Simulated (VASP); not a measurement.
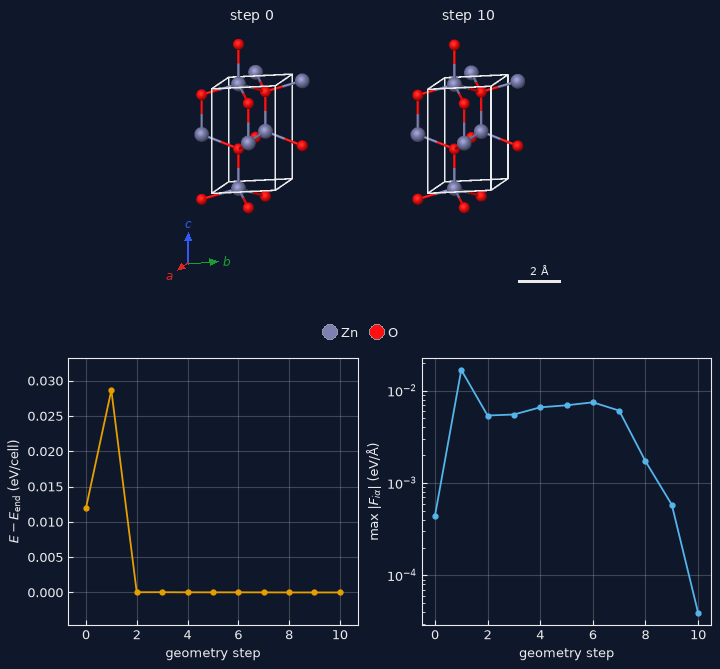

First and last geometry of a relaxation of crystalline ZnO (set up in P6_3mc), with the history of the run. The picture is a ball-and-stick view of the cell of the calculation, seen slightly off an axis.

The run lets cell and atoms move.

All numbers below come from Kohn-Sham DFT of a periodic cell, LDA, VASP PAW LDA potentials, recommended in VASP 6.6.1.

Input file:
```
SYSTEM = ZnO
PREC = Accurate
ENCUT = 350
EDIFF = 1E-7
ISMEAR = 0
SIGMA = 0.02
LREAL = .FALSE.
LASPH = .TRUE.
NELM = 100
ALGO = Normal
ISIF = 3
LWAVE = .FALSE.
LCHARG = .FALSE.
IBRION = 2
NSW = 80
EDIFFG = -0.002
```

Run as
```bash
cat potpaw_LDA.64/Zn/POTCAR potpaw_LDA.64/O/POTCAR > POTCAR
mpirun -np 1 vasp_std > vasp.out
```

What do the curves and the structures tell?

Answer. It converged. The atoms keep their places relative to the cell (all moves are under 0.005 Å). The volume changes by −1.8 %, with a = b 3.146 → 3.125 Å (−0.7 %), c 5.068 → 5.043 Å (−0.5 %). Near-neighbour distances that change, for instance: O–Zn 1.922 → 1.910 Å. The space group stays P6_3mc (No. 186). Over 10 geometry steps the energy falls by 11.9 meV per cell of the calculation. Largest force component: 0.00044 eV/Å at the start, under 0.0001 eV/Å at the end. Pressure: −4.73 GPa at the start and −0.01 GPa at the end. At step 1 the optimiser overshot: the energy rose above the start, and later steps came back.

Timing: the LDA cell relaxation behind this (4 atoms in its input) needed 45 s of wall time on one MPI rank of AMD EPYC 7R13 (Zen 3). The host was shared with other jobs, which can slow a run.

A closer look at the VASP input:

There is a fault in the input of the VASP run above. ENCUT = 350 eV lies below the default cutoff (ENMAX) of the O potential. An incomplete basis shows most in the stress, where it acts as a false pressure (Pulay stress), and so also in a relaxed cell. The usual choice for stresses is about 1.3 times the largest ENMAX.

The run was repeated with this line in the INCAR, all else as before:

```
ENCUT = 520
```

|  | first run | second run |
| --- | --- | --- |
| relaxed volume per atom (Å³) | 10.66 | 11.42 |
| relaxed length of the first cell vector (Å) | 3.125 | 3.196 |
| relaxed length of the third cell vector (Å) | 5.043 | 5.165 |
| gap on the k mesh (eV) | 0.90 | 0.80 |

With the change the relaxed volume per atom grows by 0.76 Å³ (7.1 %) and the gap falls by 0.10 eV. As far as this setting goes, the second run's values are the better ones. The other settings and the input cell are as before, and weren't tested.

Both runs used VASP 6.6.1, the later one in a build with local bug fixes that don't change this comparison. The second took 85 s on one core of an Intel Xeon 6975P-C, on a shared host.
